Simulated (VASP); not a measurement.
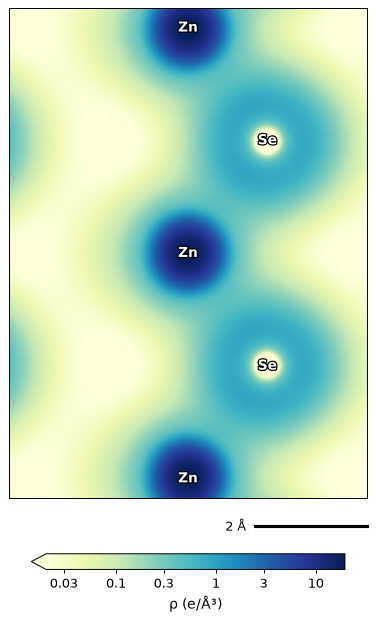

*ZnSe (slab). Valence electron density on the (001) plane of the calculation cell.*

Not relaxed (largest force component 1.6 eV/Å).

Theory: Kohn-Sham DFT of a periodic cell, PBEsol, VASP PAW PBE potentials, recommended in VASP.

In a PAW calculation such maps are meaningful between the atoms, not at the nuclei.

The calculation's input:

```
PREC     = Accurate       # precision mode
ENCUT    = 520            # plane-wave cutoff, eV
EDIFF    = 1E-7           # SCF threshold, eV
ISMEAR   = 0              # smearing method
SIGMA    = 0.05           # smearing width, eV
LREAL    = F              # projectors in reciprocal space
LASPH    = T              # aspherical terms in the spheres
NELM     = 60             # most SCF steps
ALGO     = Fast           # electronic algorithm
ISIF     = 2              # what is computed and relaxed
LWAVE    = F              # write WAVECAR
LCHARG   = T              # write CHGCAR
LDIPOL   = T            
IDIPOL   = 3            
DIPOL    = 0.5 0.5 0.500
GGA      = PS             # functional
LVHAR    = T            
LVACPOTAV= T            
KPAR     = 8
```

Run with:

```sh
cat potpaw_PBE.64/Zn/POTCAR potpaw_PBE.64/Se/POTCAR > POTCAR
mpirun -np 8 vasp_std > vasp.out
```

Interpret the plot.

Atoms in the plane: Zn and Se. Zn–Se (2.45 Å): ρ is about 0.46 e/Å³ halfway. Between the atoms the lowest density in this plane is 0.01 e/Å³.

Does the calculation make it a metal, or give it a gap?

It is gapped, with a Kohn–Sham gap of 0.90 eV on the k-point mesh (the band edges may lie off the mesh, which would make the gap smaller).

The VASP run behind this took 2.6 min on 8 MPI ranks of AMD EPYC 7R43 (Zen 3). The host was shared with other jobs, which can slow a run.

Checking the settings:

The output of the VASP run above holds a warning:

```
The minimum charge density times volume of the cell along the axis
of the dipole correction is larger 1E-1, which could mean that your
workfunction is not accurate as there is no field free region in
your cell. Please consider either increasing the size of your cell
along the dipole correction (vacuum dimension) or perhaps
increasing the precision of your calculation.
```

The vacuum is too thin. The density hasn't died away where the dipole correction puts its step in the potential, so the correction isn't reliable.

The run was repeated with 8 Å more vacuum around the slab, and nothing else changed.

The warning no longer appears.

|  | first run | second run |
| --- | --- | --- |
| gap on the k mesh (eV) | 0.90 | 1.03 |
| energy per atom, σ → 0 (eV) | -3.2244 | -3.2267 |
| largest force on an atom (eV/Å) | 1.583 | 1.558 |

With the change the gap rises by 0.13 eV and the energy per atom falls by 0.0023 eV. As far as this setting goes, the second run's values are the better ones. The other settings are as before, and weren't tested. A separate warning, that VASP found no points to average the vacuum level over, does appear in the second run's output, so the level should be checked against the potential.

Both runs used VASP 6.6.1, the later one in a build with local bug fixes that don't change this comparison. The second took 12 min on one core of an Intel Xeon 6975P-C, on a shared host.
